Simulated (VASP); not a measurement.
Geometry relaxation of ZnO (part 3 of 3)

Continued. System: ZnO (P6₃mc, 4 atoms in the cell). Method: Kohn-Sham DFT of a periodic cell, LDA, VASP PAW LDA potentials, recommended, no spin polarisation (VASP 6.6.1); cutoff 350 eV, 6×6×4 k-mesh, Gaussian smearing of 0.02 eV. The structure derives from an entry of the Crystallography Open Database.

Geometry of the input (Å; fractional positions):
```
3.1459  0.0000  -0.0000
-1.5730  2.7245  -0.0000
0.0000  0.0000  5.0675
Zn 0.3333  0.6667  0.4998
Zn 0.6667  0.3333  0.9998
O  0.6667  0.3333  0.3792
O  0.3333  0.6667  0.8792
```

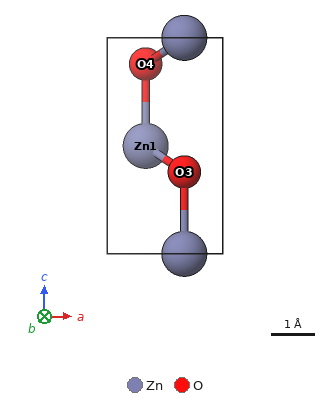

**Figure 1.** The geometry at step 6, counting from 0 (ball-and-stick view of the cell of the calculation, along the b axis; atoms are numbered from 1 in the order of the input).

Parts of OUTCAR, continued
```
  FORCE on cell =-STRESS in cart. coord.  units (eV):
  Direction    XX          YY          ZZ          XY          YZ          ZX
  --------------------------------------------------------------------------------------
  -------------------------------------------------------------------------------------
  Total       -0.0030919     -0.0030919     -0.0175951      0.0000000      0.0000000      0.0000000
  in kB       -0.1161610     -0.1161610     -0.6610421      0.0000000      0.0000000      0.0000000
  external PRESSURE =      -0.2977880 kB  Pullay stress =       0.0000000 kB

 VOLUME and BASIS-vectors are now :
 -----------------------------------------------------------------------------
  energy-cutoff  :      350.00
  volume of cell :       42.65
      direct lattice vectors                 reciprocal lattice vectors
     3.124860112  0.000000000 -0.000000000     0.320014325  0.184760357  0.000000000
    -1.562430056  2.706208238 -0.000000000    -0.000000000  0.369520714 -0.000000000
    -0.000000000  0.000000000  5.042920448    -0.000000000  0.000000000  0.198297794

 POSITION                                       TOTAL-FORCE (eV/Angst)
 -----------------------------------------------------------------------------------
     -0.00000      1.80414      2.52199        -0.000000      0.000000      0.002395
      1.56243      0.90207      0.00053         0.000000     -0.000000      0.002395
      1.56243      0.90207      1.91078        -0.000000      0.000000     -0.002395
     -0.00000      1.80414      4.43224         0.000000     -0.000000     -0.002395
 -----------------------------------------------------------------------------------
    total drift:                                0.000002     -0.000004     -0.000849

  FREE ENERGIE OF THE ION-ELECTRON SYSTEM (eV)
  ---------------------------------------------------
  free  energy   TOTEN  =       -21.2028535332 eV

  energy  without entropy=      -21.2028535332  energy(sigma->0) =      -21.20285353

--------------------------------------- Ionic step       13  -------------------------------------------

 number of electron      36.0000036 magnetization

 Free energy of the ion-electron system (eV)
  ---------------------------------------------------
  ext. energy  EPLUGINS =         0.00000000
  ---------------------------------------------------
  free energy    TOTEN  =       -21.20285436 eV

  energy without entropy =      -21.20285436  energy(sigma->0) =      -21.20285436

 E-fermi :   2.0486     XC(G=0): -12.0577

 val. band max:        1.9631288372   @ k =   0.0000   0.0000   0.0000
 cond. band min:       2.8609640376   @ k =   0.0000   0.0000   0.0000
 fundamental gap:      0.8978352004
 Fermi energy:         2.0486198017

 k-point     1 :       0.0000    0.0000    0.0000
  band No.  band energies     occupation
      1     -16.8463      2.00000
      2     -15.8943      2.00000
      3      -4.6859      2.00000
      4      -4.4202      2.00000
      5      -4.4202      2.00000
      6      -4.3651      2.00000
      7      -4.1867      2.00000
      8      -4.1867      2.00000
      9      -2.8794      2.00000
     10      -2.8794      2.00000
     11      -2.6042      2.00000
     12      -2.6042      2.00000
     13      -2.2724      2.00000
     14       1.0317      2.00000
     15       1.0317      2.00000
     16       1.8466      2.00000
     17       1.9631      2.00000
     18       1.9631      2.00000
     19       2.8610      0.00000
     20       7.4799      0.00000
     21      10.4486      0.00000
     22      15.2379      0.00000

 k-point     2 :       0.1667    0.0000    0.0000
  band No.  band energies     occupation
      1     -16.6545      2.00000
      2     -15.8132      2.00000
      3      -4.6565      2.00000
      4      -4.4117      2.00000
      5      -4.3226      2.00000
      6      -4.2967      2.00000
      7      -4.1696      2.00000
      8      -4.0447      2.00000
      9      -2.9635      2.00000
     10      -2.8823      2.00000
     11      -2.5886      2.00000
     12      -2.5257      2.00000
     13      -2.2905      2.00000
     14       0.0363      2.00000
     15       0.6202      2.00000
     16       0.8438      2.00000
     17       1.6271      2.00000
     18       1.7434      2.00000
     19       4.3590      0.00000
     20       8.5938      0.00000
     21      10.3400      0.00000
     22      13.0443      0.00000

 k-point     3 :       0.3333    0.0000    0.0000
  band No.  band energies     occupation
      1     -16.2200      2.00000
      2     -15.6711      2.00000
      3      -4.8992      2.00000
      4      -4.4662      2.00000
      5      -4.1661      2.00000
      6      -4.0019      2.00000
      7      -3.6930      2.00000
      8      -3.6847      2.00000
      9      -3.0324      2.00000
     10      -2.7831      2.00000
     11      -2.5609      2.00000
     12      -2.5315      2.00000
     13      -2.1010      2.00000
     14      -1.5309      2.00000
     15      -0.4482      2.00000
     16      -0.2194      2.00000
     17       0.9861      2.00000
     18       1.2518      2.00000
     19       6.4468      0.00000
     20       9.7619      0.00000
     21      10.0164      0.00000
     22      11.1657      0.00000

 k-point     4 :       0.5000   -0.0000    0.0000
  band No.  band energies     occupation
      1     -15.9438      2.00000
      2     -15.6518      2.00000
      3      -4.8039      2.00000
      4      -4.6996      2.00000
      5      -4.1178      2.00000
      6      -3.7967      2.00000
      7      -3.6474      2.00000
      8      -3.4666      2.00000
      9      -2.8566      2.00000
     10      -2.6535      2.00000
     11      -2.5399      2.00000
     12      -2.4475      2.00000
     13      -2.0248      2.00000
     14      -1.9434      2.00000
     15      -1.2346      2.00000
     16      -0.7064      2.00000
     17       0.4617      2.00000
     18       0.9665      2.00000
     19       8.1165      0.00000
     20       8.8146      0.00000
     21       9.5070      0.00000
     22      11.1005      0.00000

 k-point     5 :       0.1667    0.1667    0.0000
  band No.  band energies     occupation
      1     -16.3406      2.00000
      2     -15.7023      2.00000
      3      -4.7477      2.00000
      4      -4.4924      2.00000
      5      -4.1651      2.00000
      6      -4.1301      2.00000
      7      -3.8597      2.00000
      8      -3.7773      2.00000
      9      -3.0359      2.00000
     10      -2.8615      2.00000
     11      -2.5714      2.00000
     12      -2.4934      2.00000
     13      -2.1466      2.00000
     14      -0.9097      2.00000
     15      -0.5114      2.00000
     16       0.0566      2.00000
     17       1.2057      2.00000
     18       1.2158      2.00000
     19       6.0052      0.00000
     20       9.7714      0.00000
     21      10.4655      0.00000
     22      11.6064      0.00000

 [... the levels of 15 k-points are left out ...]

 k-point    21 :       0.3333    0.3333    0.5000
  band No.  band energies     occupation
      1     -15.7070      2.00000
      2     -15.7070      2.00000
      3      -4.5871      2.00000
      4      -4.5871      2.00000
      5      -4.2850      2.00000
      6      -4.2850      2.00000
      7      -3.5244      2.00000
      8      -3.5244      2.00000
      9      -2.8868      2.00000
     10      -2.8868      2.00000
     11      -2.1888      2.00000
     12      -2.1888      2.00000
     13      -2.0456      2.00000
     14      -2.0456      2.00000
     15      -1.1109      2.00000
     16      -1.1109      2.00000
     17       0.4734      2.00000
     18       0.4734      2.00000
     19       9.9882      0.00000
     20       9.9882      0.00000
     21      10.3037      0.00000
     22      10.3037      0.00000

------------------------ aborting loop because EDIFF is reached ----------------------------------------

  FORCE on cell =-STRESS in cart. coord.  units (eV):
  Direction    XX          YY          ZZ          XY          YZ          ZX
  --------------------------------------------------------------------------------------
  -------------------------------------------------------------------------------------
  Total       -0.0000451     -0.0000451     -0.0046056      0.0000000      0.0000000     -0.0000000
  in kB       -0.0016945     -0.0016945     -0.1730452      0.0000000      0.0000000     -0.0000000
  external PRESSURE =      -0.0588114 kB  Pullay stress =       0.0000000 kB

 VOLUME and BASIS-vectors are now :
 -----------------------------------------------------------------------------
  energy-cutoff  :      350.00
  volume of cell :       42.64
      direct lattice vectors                 reciprocal lattice vectors
     3.124827899  0.000000000 -0.000000000     0.320017624  0.184762262  0.000000000
    -1.562413950  2.706180341 -0.000000000    -0.000000000  0.369524523 -0.000000000
    -0.000000000  0.000000000  5.042592150    -0.000000000  0.000000000  0.198310704

 POSITION                                       TOTAL-FORCE (eV/Angst)
 -----------------------------------------------------------------------------------
     -0.00000      1.80412      2.52188        -0.000000      0.000000      0.000786
      1.56241      0.90206      0.00059        -0.000000     -0.000000      0.000786
      1.56241      0.90206      1.91061         0.000000     -0.000000     -0.000786
     -0.00000      1.80412      4.43190         0.000000      0.000000     -0.000786
 -----------------------------------------------------------------------------------
    total drift:                                0.000002     -0.000004     -0.001431

  FREE ENERGIE OF THE ION-ELECTRON SYSTEM (eV)
  ---------------------------------------------------
  free  energy   TOTEN  =       -21.2028543649 eV

  energy  without entropy=      -21.2028543649  energy(sigma->0) =      -21.20285436

 reached required accuracy - stopping structural energy minimisation
```

CONTCAR
```
ZnO
   1.00000000000000
     3.1248278990835461    0.0000000000003873   -0.0000000000000000
    -1.5624139495911022    2.7061803407093370   -0.0000000000000000
    -0.0000000000000000    0.0000000000000000    5.0425921502446878
  Zn              O
     2     2
Direct
     0.3333333300000021    0.6666666699999979    0.5001160452581268
     0.6666666699999979    0.3333333300000021    0.0001160452581269
     0.6666666699999979    0.3333333300000021    0.3788939547418740
     0.3333333300000021    0.6666666699999979    0.8788939547418742

  0.00000000E+00  0.00000000E+00  0.00000000E+00
  0.00000000E+00  0.00000000E+00  0.00000000E+00
  0.00000000E+00  0.00000000E+00  0.00000000E+00
  0.00000000E+00  0.00000000E+00  0.00000000E+00
```

Trajectory as extended XYZ (Å, eV, eV/Å), 13 frames, from step=0 to step=12
```
4
Lattice="3.1459 0.0000 0.0000 -1.5730 2.7245 0.0000 0.0000 0.0000 5.0675" Properties=species:S:1:pos:R:3:forces:R:3 step=0 energy=-21.19098
Zn    0.0000    1.8163    2.5329    0.0000   0.0000   0.0008
Zn    1.5730    0.9082    5.0667    0.0000   0.0000   0.0008
O     1.5730    0.9082    1.9215    0.0000   0.0000  -0.0008
O     0.0000    1.8163    4.4552    0.0000   0.0000  -0.0008
4
Lattice="3.0960 0.0000 0.0000 -1.5480 2.6812 -0.0000 0.0000 0.0000 4.9914" Properties=species:S:1:pos:R:3:forces:R:3 step=1 energy=-21.17332
Zn    0.0000    1.7875    2.4949    0.0000   0.0000   0.0151
Zn    1.5480    0.8938    4.9906    0.0000   0.0000   0.0151
O     1.5480    0.8938    1.8926    0.0000   0.0000  -0.0151
O     0.0000    1.7875    4.3883    0.0000   0.0000  -0.0151
4
Lattice="3.1265 0.0000 0.0000 -1.5633 2.7077 -0.0000 0.0000 0.0000 5.0379" Properties=species:S:1:pos:R:3:forces:R:3 step=2 energy=-21.20282
Zn    0.0000    1.8051    2.5182    0.0000   0.0000   0.0055
Zn    1.5633    0.9026    5.0371    0.0000   0.0000   0.0055
O     1.5633    0.9026    1.9102    0.0000   0.0000  -0.0055
O     0.0000    1.8051    4.4292    0.0000   0.0000  -0.0055
4
Lattice="3.1261 0.0000 0.0000 -1.5631 2.7073 -0.0000 0.0000 0.0000 5.0373" Properties=species:S:1:pos:R:3:forces:R:3 step=3 energy=-21.20282
Zn    0.0000    1.8049    2.5179    0.0000   0.0000   0.0057
Zn    1.5631    0.9024    5.0365    0.0000   0.0000   0.0057
O     1.5631    0.9024    1.9100    0.0000   0.0000  -0.0057
O     0.0000    1.8049    4.4287    0.0000   0.0000  -0.0057
4
Lattice="3.1258 0.0000 -0.0000 -1.5629 2.7070 -0.0000 0.0000 0.0000 5.0386" Properties=species:S:1:pos:R:3:forces:R:3 step=4 energy=-21.20283
Zn    0.0000    1.8047    2.5187    0.0000   0.0000   0.0063
Zn    1.5629    0.9023    5.0380    0.0000   0.0000   0.0063
O     1.5629    0.9023    1.9102    0.0000   0.0000  -0.0063
O     0.0000    1.8047    4.4295    0.0000   0.0000  -0.0063
4
Lattice="3.1247 0.0000 -0.0000 -1.5623 2.7060 -0.0000 0.0000 0.0000 5.0421" Properties=species:S:1:pos:R:3:forces:R:3 step=5 energy=-21.20284
Zn    0.0000    1.8040    2.5212    0.0000   0.0000   0.0086
Zn    1.5623    0.9020    0.0001    0.0000   0.0000   0.0086
O     1.5623    0.9020    1.9109    0.0000   0.0000  -0.0086
O     0.0000    1.8040    4.4319    0.0000   0.0000  -0.0086
4
Lattice="3.1248 0.0000 -0.0000 -1.5624 2.7061 -0.0000 -0.0000 0.0000 5.0426" Properties=species:S:1:pos:R:3:forces:R:3 step=6 energy=-21.20285
Zn    0.0000    1.8041    2.5217    0.0000   0.0000   0.0046
Zn    1.5624    0.9021    0.0004    0.0000   0.0000   0.0046
O     1.5624    0.9021    1.9108    0.0000   0.0000  -0.0046
O     0.0000    1.8041    4.4321    0.0000   0.0000  -0.0046
4
Lattice="3.1248 0.0000 -0.0000 -1.5624 2.7062 -0.0000 -0.0000 0.0000 5.0427" Properties=species:S:1:pos:R:3:forces:R:3 step=7 energy=-21.20285
Zn    0.0000    1.8041    2.5218    0.0000   0.0000   0.0036
Zn    1.5624    0.9021    0.0004    0.0000   0.0000   0.0036
O     1.5624    0.9021    1.9108    0.0000   0.0000  -0.0036
O     0.0000    1.8041    4.4322    0.0000   0.0000  -0.0036
4
Lattice="3.1249 0.0000 -0.0000 -1.5624 2.7062 -0.0000 -0.0000 0.0000 5.0429" Properties=species:S:1:pos:R:3:forces:R:3 step=8 energy=-21.20285
Zn    0.0000    1.8041    2.5220    0.0000   0.0000   0.0022
Zn    1.5624    0.9021    0.0005    0.0000   0.0000   0.0022
O     1.5624    0.9021    1.9108    0.0000   0.0000  -0.0022
O     0.0000    1.8041    4.4323    0.0000   0.0000  -0.0022
4
Lattice="3.1248 0.0000 -0.0000 -1.5624 2.7062 -0.0000 -0.0000 0.0000 5.0429" Properties=species:S:1:pos:R:3:forces:R:3 step=9 energy=-21.20285
Zn    0.0000    1.8041    2.5220    0.0000   0.0000   0.0030
Zn    1.5624    0.9021    0.0005    0.0000   0.0000   0.0030
O     1.5624    0.9021    1.9108    0.0000   0.0000  -0.0030
O     0.0000    1.8041    4.4322    0.0000   0.0000  -0.0030
4
Lattice="3.1249 0.0000 -0.0000 -1.5624 2.7062 -0.0000 -0.0000 0.0000 5.0429" Properties=species:S:1:pos:R:3:forces:R:3 step=10 energy=-21.20285
Zn    0.0000    1.8041    2.5220    0.0000   0.0000   0.0024
Zn    1.5624    0.9021    0.0005    0.0000   0.0000   0.0024
O     1.5624    0.9021    1.9108    0.0000   0.0000  -0.0024
O     0.0000    1.8041    4.4322    0.0000   0.0000  -0.0024
4
Lattice="3.1249 0.0000 -0.0000 -1.5624 2.7062 -0.0000 -0.0000 0.0000 5.0429" Properties=species:S:1:pos:R:3:forces:R:3 step=11 energy=-21.20285
Zn    0.0000    1.8041    2.5220    0.0000   0.0000   0.0024
Zn    1.5624    0.9021    0.0005    0.0000   0.0000   0.0024
O     1.5624    0.9021    1.9108    0.0000   0.0000  -0.0024
O     0.0000    1.8041    4.4322    0.0000   0.0000  -0.0024
4
Lattice="3.1248 0.0000 -0.0000 -1.5624 2.7062 -0.0000 -0.0000 0.0000 5.0426" Properties=species:S:1:pos:R:3:forces:R:3 step=12 energy=-21.20285
Zn    0.0000    1.8041    2.5219    0.0000   0.0000   0.0008
Zn    1.5624    0.9021    0.0006    0.0000   0.0000   0.0008
O     1.5624    0.9021    1.9106    0.0000   0.0000  -0.0008
O     0.0000    1.8041    4.4319    0.0000   0.0000  -0.0008
```

Key numbers

- outcome: converged
- space group (tolerance 0.01 Å): P6₃mc (186)
- electrons treated: 36
- free energy: −21.2029 eV
- gap on the k-point mesh: 0.90 eV
- pressure: −0.01 GPa
- final volume: 42.64 Å³
- largest force (length of the vector) at the end: 0.001 eV/Å
- final cell: a = 3.125 Å, b = 3.125 Å, c = 5.043 Å, α = 90.00°, β = 90.00°, γ = 120.00°
- hardware: 4 threads of AMD EPYC (Zen 3), 1656 GiB of memory available, shared host
- wall time: 20 s (CPU time 74 s)
- peak memory: 0.1 GiB

Refining the calculation:

There is a fault in the input of the VASP run above. ENCUT = 350 eV lies below the default cutoff (ENMAX) of the O potential. An incomplete basis shows most in the stress, where it acts as a false pressure (Pulay stress), and so also in a relaxed cell. The usual choice for stresses is about 1.3 times the largest ENMAX.

So the calculation was run again with this line in the INCAR, and nothing else changed:

```
ENCUT = 520
```

|  | first run | second run |
| --- | --- | --- |
| relaxed volume per atom (Å³) | 10.66 | 11.42 |
| relaxed length of the first cell vector (Å) | 3.125 | 3.196 |
| relaxed length of the third cell vector (Å) | 5.043 | 5.164 |
| gap on the k mesh (eV) | 0.90 | 0.80 |

With the change the relaxed volume per atom grows by 0.76 Å³ (7.1 %) and the gap falls by 0.10 eV. As far as this setting goes, the second run's values are the better ones. The other settings and the input cell are as before, and weren't tested.

Both runs used VASP 6.6.1, the later one in a build with local bug fixes that don't change this comparison. The second took 79 s on one core of an Intel Xeon 6975P-C, on a shared host.

Command line:

```sh
cat potpaw_LDA.64/Zn/POTCAR potpaw_LDA.64/O/POTCAR > POTCAR
mpirun -np 4 vasp_std > vasp.out
```
